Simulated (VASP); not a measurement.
Run report: AlN, geometry relaxation (part 2 of 2)

Continued. System: AlN (F-43m, 2 atoms in the cell). Method: Kohn-Sham DFT of a periodic cell, PBE, VASP PAW PBE potentials, recommended, no spin polarisation (VASP 6.6.1); cutoff 250 eV, 12×12×12 k-mesh, Gaussian smearing of 0.02 eV. The structure derives from a Materials Project entry.

Geometry of the input (Å; fractional positions):
```
0.0000  2.1008  2.1008
2.1008  0.0000  2.1008
2.1008  2.1008  0.0000
Al 0.0000  0.0000  0.0000
N  0.7500  0.7500  0.7500
```

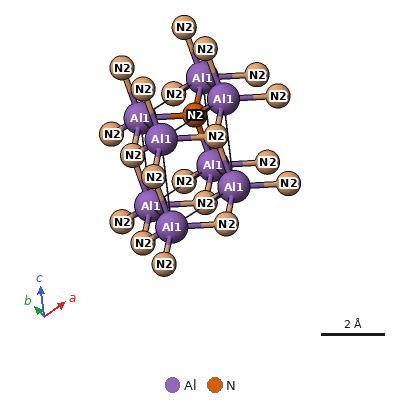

Fig. 1: The geometry at step 2, counting from 0 (ball-and-stick view of the cell of the calculation, seen slightly off an axis; neighbours outside the cell are drawn fainter; atoms are numbered from 1 in the order of the input).

### Parts of OUTCAR, continued
```
   k-points           NKPTS =     72   k-points in BZ     NKDIM =     72   number of bands    NBANDS=      8
   number of dos      NEDOS =    301   number of ions     NIONS =      2
   total plane-waves  NPLWV =   4096
   dimension x,y,z NGX =    16 NGY =   16 NGZ =   16
   dimension x,y,z NGXF=    32 NGYF=   32 NGZF=   32
   ions per type =               1   1
   NGX,Y,Z   is equivalent  to a cutoff of   8.95,  8.95,  8.95 a.u.
   NGXF,Y,Z  is equivalent  to a cutoff of  17.91, 17.91, 17.91 a.u.
 SYSTEM =  AlN
   PREC   = accura    normal or accurate (medium, high low for compatibility)
   ISTART =      0    job   : 0-new  1-cont  2-samecut
   ICHARG =      2    charge: 1-file 2-atom 10-const
   ISPIN  =      1    spin polarized calculation?
   LNONCOLLINEAR =      F non collinear calculations
   LSORBIT =      F    spin-orbit coupling
   LASPH  =      T    aspherical Exc in radial PAW
   ENCUT  =  250.0 eV  18.37 Ry    4.29 a.u.   3.83  3.83  3.83*2*pi/ulx,y,z
   NELM   =    100;   NELMIN=  2; NELMDL= -5     # of ELM steps
   EDIFF  = 0.1E-06   stopping-criterion for ELM
   LREAL  =      F    real-space projection
   EDIFFG = -.2E-02   stopping-criterion for IOM
   NSW    =     80    number of steps for IOM
   IBRION =      2    ionic relax: 0-MD 1-quasi-New 2-CG
   NFREE  =      1    steps in history (QN), initial steepest desc. (CG)
   ISIF   =      3    stress and relaxation
   ISYM   =      2    0-nonsym 1-usesym 2-fastsym
   POTIM  = 0.5000    time-step for ionic-motion
   TEBEG  =    0.0;   TEEND  =   0.0 temperature during run
   PSTRESS=    0.0 pullay stress
   NELECT =       8.0000    total number of electrons
   NUPDOWN=      -1.0000    fix difference up-down
   EMIN   =  10.00;   EMAX   =-10.00  energy-range for DOS
   EFERMI =   0.00;   METHOD = LEGACY
   ISMEAR =     0;   SIGMA  =   0.02  broadening in eV -4-tet -1-fermi 0-gaus
   EFERMI_NEDOS =   21; number of points for ismear=-14 and -15
   IALGO  =     38    algorithm
   IMIX   =      4    mixing-type and parameters
     AMIX     =   0.40;   BMIX     =  1.00
     AMIX_MAG =   1.60;   BMIX_MAG =  1.00
  volume/ion in A,a.u.               =       9.27        62.57
  Fermi-wavevector in a.u.,A,eV,Ry     =   1.237023  2.337635 20.820003  1.530227
  Thomas-Fermi vector in A             =   2.371608
   LORBIT       =      0    0 simple, 1 ext, 2 COOP (PROOUT), +10 PAW based schemes
   GGA     = PE    functional components
   LHFCALC =     F    Hartree Fock is set to
   AEXX    =    0.0000 exact exchange contribution
   IVDW    =     0    specifies the selected vdW correction
   LEPSILON=     F    determine dielectric tensor
   LRPA    =     F    only Hartree local field effects (RPA)
 conjugate gradient relaxation of ions
 non-spin polarized calculation
 Gauss-broadening in eV      SIGMA  =   0.02
  energy-cutoff  :      250.00
  volume of cell :       18.54
 maximum number of plane-waves:       176
   NGX =  7   NGY =  7   NGZ =  7

--------------------------------------- Ionic step        1  -------------------------------------------

 number of electron       8.0000005 magnetization

 Free energy of the ion-electron system (eV)
  ---------------------------------------------------
  ext. energy  EPLUGINS =         0.00000000
  ---------------------------------------------------
  free energy    TOTEN  =       -14.56630475 eV

  energy without entropy =      -14.56630475  energy(sigma->0) =      -14.56630475

------------------------ aborting loop because EDIFF is reached ----------------------------------------

  FORCE on cell =-STRESS in cart. coord.  units (eV):
  Direction    XX          YY          ZZ          XY          YZ          ZX
  --------------------------------------------------------------------------------------
  -------------------------------------------------------------------------------------
  Total       -1.1710974     -1.1710974     -1.1710974      0.0000000     -0.0000000      0.0000000
  in kB     -101.1865832   -101.1865832   -101.1865832      0.0000000     -0.0000000      0.0000000
  external PRESSURE =    -101.1865832 kB  Pullay stress =       0.0000000 kB

 VOLUME and BASIS-vectors are now :
 -----------------------------------------------------------------------------
  energy-cutoff  :      250.00
  volume of cell :       18.54
      direct lattice vectors                 reciprocal lattice vectors
     0.000000000  2.100794423  2.100794423    -0.238005202  0.238005202  0.238005202
     2.100794423  0.000000000  2.100794423     0.238005202 -0.238005202  0.238005202
     2.100794423  2.100794423  0.000000000     0.238005202  0.238005202 -0.238005202

 POSITION                                       TOTAL-FORCE (eV/Angst)
 -----------------------------------------------------------------------------------
      0.00000      0.00000      0.00000         0.000000     -0.000000     -0.000000
      3.15119      3.15119      3.15119        -0.000000      0.000000      0.000000
 -----------------------------------------------------------------------------------
    total drift:                                0.000004      0.000004      0.000003

  FREE ENERGIE OF THE ION-ELECTRON SYSTEM (eV)
  ---------------------------------------------------
  free  energy   TOTEN  =       -14.5663047510 eV

  energy  without entropy=      -14.5663047510  energy(sigma->0) =      -14.56630475

--------------------------------------- Ionic step        2  -------------------------------------------

 number of electron       7.9999995 magnetization

------------------------ aborting loop because EDIFF is reached ----------------------------------------

  FORCE on cell =-STRESS in cart. coord.  units (eV):
  Direction    XX          YY          ZZ          XY          YZ          ZX
  --------------------------------------------------------------------------------------
  -------------------------------------------------------------------------------------
  Total        2.8032557      2.8032557      2.8032557      0.0000000      0.0000000      0.0000000
  in kB      263.9531655    263.9531655    263.9531655      0.0000000      0.0000000      0.0000000
  external PRESSURE =     263.9531655 kB  Pullay stress =       0.0000000 kB

 VOLUME and BASIS-vectors are now :
 -----------------------------------------------------------------------------
  energy-cutoff  :      250.00
  volume of cell :       17.02
      direct lattice vectors                 reciprocal lattice vectors
    -0.000000000  2.041450293  2.041450293    -0.244923916  0.244923916  0.244923916
     2.041450293  0.000000000  2.041450293     0.244923916 -0.244923916  0.244923916
     2.041450293  2.041450293  0.000000000     0.244923916  0.244923916 -0.244923916

 POSITION                                       TOTAL-FORCE (eV/Angst)
 -----------------------------------------------------------------------------------
     -0.00000      2.04145      2.04145         0.000000      0.000000      0.000000
      3.06218      3.06218      3.06218        -0.000000     -0.000000     -0.000000
 -----------------------------------------------------------------------------------
    total drift:                               -0.000001     -0.000001     -0.000000

  FREE ENERGIE OF THE ION-ELECTRON SYSTEM (eV)
  ---------------------------------------------------
  free  energy   TOTEN  =       -14.4988950509 eV

  energy  without entropy=      -14.4988950509  energy(sigma->0) =      -14.49889505

--------------------------------------- Ionic step        3  -------------------------------------------

 number of electron       8.0000003 magnetization

------------------------ aborting loop because EDIFF is reached ----------------------------------------

  FORCE on cell =-STRESS in cart. coord.  units (eV):
  Direction    XX          YY          ZZ          XY          YZ          ZX
  --------------------------------------------------------------------------------------
  -------------------------------------------------------------------------------------
  Total       -0.0247265     -0.0247265     -0.0247265      0.0000000     -0.0000000      0.0000000
  in kB       -2.1919323     -2.1919323     -2.1919323      0.0000000     -0.0000000      0.0000000
  external PRESSURE =      -2.1919323 kB  Pullay stress =       0.0000000 kB

 VOLUME and BASIS-vectors are now :
 -----------------------------------------------------------------------------
  energy-cutoff  :      250.00
  volume of cell :       18.07
      direct lattice vectors                 reciprocal lattice vectors
    -0.000000000  2.082918641  2.082918641    -0.240047782  0.240047782  0.240047782
     2.082918641  0.000000000  2.082918641     0.240047782 -0.240047782  0.240047782
     2.082918641  2.082918641  0.000000000     0.240047782  0.240047782 -0.240047782

 POSITION                                       TOTAL-FORCE (eV/Angst)
 -----------------------------------------------------------------------------------
      0.00000      0.00000      0.00000         0.000000      0.000000      0.000000
      3.12438      3.12438      3.12438        -0.000000     -0.000000     -0.000000
 -----------------------------------------------------------------------------------
    total drift:                                0.000002      0.000002      0.000002

  FREE ENERGIE OF THE ION-ELECTRON SYSTEM (eV)
  ---------------------------------------------------
  free  energy   TOTEN  =       -14.5817210682 eV

  energy  without entropy=      -14.5817210682  energy(sigma->0) =      -14.58172107

--------------------------------------- Ionic step        4  -------------------------------------------

 number of electron       8.0000003 magnetization

 Free energy of the ion-electron system (eV)
  ---------------------------------------------------
  ext. energy  EPLUGINS =         0.00000000
  ---------------------------------------------------
  free energy    TOTEN  =       -14.58172812 eV

  energy without entropy =      -14.58172812  energy(sigma->0) =      -14.58172812

 E-fermi :   7.5715     XC(G=0): -11.5863

 val. band max:        7.4499749480   @ k =  -0.0833   0.0833   0.0000
 cond. band min:      10.7988568226   @ k =   0.5000   0.5000   0.0000
 fundamental gap:      3.3488818746
 Fermi energy:         7.5714848468

 k-point     1 :       0.0000    0.0000    0.0000
  band No.  band energies     occupation
      1      -8.6354      2.00000
      2       7.4422      2.00000
      3       7.4422      2.00000
      4       7.4422      2.00000
      5      12.7359      0.00000
      6      21.4711      0.00000
      7      21.4711      0.00000
      8      21.4711      0.00000

 k-point     2 :       0.0833    0.0000    0.0000
  band No.  band energies     occupation
      1      -8.5177      2.00000
      2       6.8364      2.00000
      3       7.4078      2.00000
      4       7.4078      2.00000
      5      13.2227      0.00000
      6      21.1904      0.00000
      7      21.5899      0.00000
      8      21.5899      0.00000

 k-point     3 :       0.1667    0.0000    0.0000
  band No.  band energies     occupation
      1      -8.1739      2.00000
      2       5.5237      2.00000
      3       7.3286      2.00000
      4       7.3286      2.00000
      5      14.2174      0.00000
      6      20.5623      0.00000
      7      21.6010      0.00000
      8      21.6010      0.00000

 k-point     4 :       0.2500    0.0000    0.0000
  band No.  band energies     occupation
      1      -7.6432      2.00000
      2       3.9514      2.00000
      3       7.2365      2.00000
      4       7.2365      2.00000
      5      15.1015      0.00000
      6      19.8498      0.00000
      7      20.9728      0.00000
      8      20.9728      0.00000

 k-point     5 :       0.3333    0.0000    0.0000
  band No.  band energies     occupation
      1      -7.0080      2.00000
      2       2.4853      2.00000
      3       7.1028      2.00000
      4       7.1028      2.00000
      5      15.6499      0.00000
      6      19.1707      0.00000
      7      20.2086      0.00000
      8      20.2086      0.00000

 [... the levels of 18 k-points are left out ...]

 k-point    24 :      -0.4167    0.1667    0.0000
  band No.  band energies     occupation
      1      -5.9862      2.00000
      2       1.4677      2.00000
      3       5.5663      2.00000
      4       6.7614      2.00000
      5      15.7227      0.00000
      6      17.5047      0.00000
      7      20.5229      0.00000
      8      21.3124      0.00000

 [... further k-points ...]

------------------------ aborting loop because EDIFF is reached ----------------------------------------

  FORCE on cell =-STRESS in cart. coord.  units (eV):
  Direction    XX          YY          ZZ          XY          YZ          ZX
  --------------------------------------------------------------------------------------
  -------------------------------------------------------------------------------------
  Total       -0.0011238     -0.0011238     -0.0011238      0.0000000      0.0000000     -0.0000000
  in kB       -0.0996746     -0.0996746     -0.0996746      0.0000000      0.0000000     -0.0000000
  external PRESSURE =      -0.0996746 kB  Pullay stress =       0.0000000 kB

 VOLUME and BASIS-vectors are now :
 -----------------------------------------------------------------------------
  energy-cutoff  :      250.00
  volume of cell :       18.06
      direct lattice vectors                 reciprocal lattice vectors
    -0.000000000  2.082556061  2.082556061    -0.240089575  0.240089575  0.240089575
     2.082556061  0.000000000  2.082556061     0.240089575 -0.240089575  0.240089575
     2.082556061  2.082556061  0.000000000     0.240089575  0.240089575 -0.240089575

 POSITION                                       TOTAL-FORCE (eV/Angst)
 -----------------------------------------------------------------------------------
     -0.00000      2.08256      2.08256        -0.000000     -0.000000     -0.000000
      3.12383      3.12383      3.12383         0.000000      0.000000      0.000000
 -----------------------------------------------------------------------------------
    total drift:                                0.000002      0.000002      0.000002

  FREE ENERGIE OF THE ION-ELECTRON SYSTEM (eV)
  ---------------------------------------------------
  free  energy   TOTEN  =       -14.5817281201 eV

  energy  without entropy=      -14.5817281201  energy(sigma->0) =      -14.58172812

 reached required accuracy - stopping structural energy minimisation
```

### CONTCAR
```
AlN
   1.00000000000000
    -0.0000000000000000    2.0825560611765810    2.0825560611765810
     2.0825560611765810    0.0000000000000000    2.0825560611765810
     2.0825560611765810    2.0825560611765810    0.0000000000000000
  Al              N
     1     1
Direct
     1.0000000000000000    0.0000000000000000    0.0000000000000000
     0.7500000000000000    0.7500000000000000    0.7500000000000000

  0.00000000E+00  0.00000000E+00  0.00000000E+00
  0.00000000E+00  0.00000000E+00  0.00000000E+00
```

### Trajectory as extended XYZ (Å, eV, eV/Å), 4 frames, from step=0 to step=3
```
2
Lattice="0.0000 2.1008 2.1008 2.1008 0.0000 2.1008 2.1008 2.1008 0.0000" Properties=species:S:1:pos:R:3:forces:R:3 step=0 energy=-14.56630
Al    0.0000    0.0000    0.0000    0.0000   0.0000   0.0000
N     3.1512    3.1512    3.1512    0.0000   0.0000   0.0000
2
Lattice="-0.0000 2.0415 2.0415 2.0415 0.0000 2.0415 2.0415 2.0415 0.0000" Properties=species:S:1:pos:R:3:forces:R:3 step=1 energy=-14.49890
Al    0.0000    2.0415    2.0415    0.0000   0.0000   0.0000
N     3.0622    3.0622    3.0622    0.0000   0.0000   0.0000
2
Lattice="-0.0000 2.0829 2.0829 2.0829 0.0000 2.0829 2.0829 2.0829 0.0000" Properties=species:S:1:pos:R:3:forces:R:3 step=2 energy=-14.58172
Al    0.0000    0.0000    0.0000    0.0000   0.0000   0.0000
N     3.1244    3.1244    3.1244    0.0000   0.0000   0.0000
2
Lattice="-0.0000 2.0826 2.0826 2.0826 0.0000 2.0826 2.0826 2.0826 0.0000" Properties=species:S:1:pos:R:3:forces:R:3 step=3 energy=-14.58173
Al    0.0000    2.0826    2.0826    0.0000   0.0000   0.0000
N     3.1238    3.1238    3.1238    0.0000   0.0000   0.0000
```

Run time: the PBE cell relaxation behind this (2 atoms in its input) took 3.8 s on one MPI rank of Intel Xeon 6975P-C (Granite Rapids). Command: `mpirun -np 1 vasp_std > vasp.out`. The host was shared with other jobs, which can slow a run.

Checking the settings:

There is a fault in the input of the VASP run above. ENCUT = 250 eV lies below the default cutoff (ENMAX) of the N potential. An incomplete basis shows most in the stress, where it acts as a false pressure (Pulay stress), and so also in a relaxed cell. The usual choice for stresses is about 1.3 times the largest ENMAX.

The run was repeated with this line in the INCAR, all else as before:

```
ENCUT = 520
```

|  | first run | second run |
| --- | --- | --- |
| relaxed volume per atom (Å³) | 9.03 | 10.64 |
| relaxed length of the first cell vector (Å) | 2.945 | 3.111 |

With the change the relaxed volume per atom grows by 1.61 Å³ (18 %). As far as this setting goes, the second run's values are the better ones. But the second run ends far from its input cell, whose plane waves it kept, so it should be relaxed again from there. The other settings and the input cell are as before, and weren't tested. The table's cell vectors are those of the input file, which needn't be the axes named or drawn above.

Both runs used VASP 6.6.1, the later one in a build with local bug fixes that don't change this comparison. The second took 26 s on one core of an Intel Xeon 6975P-C, on a shared host.
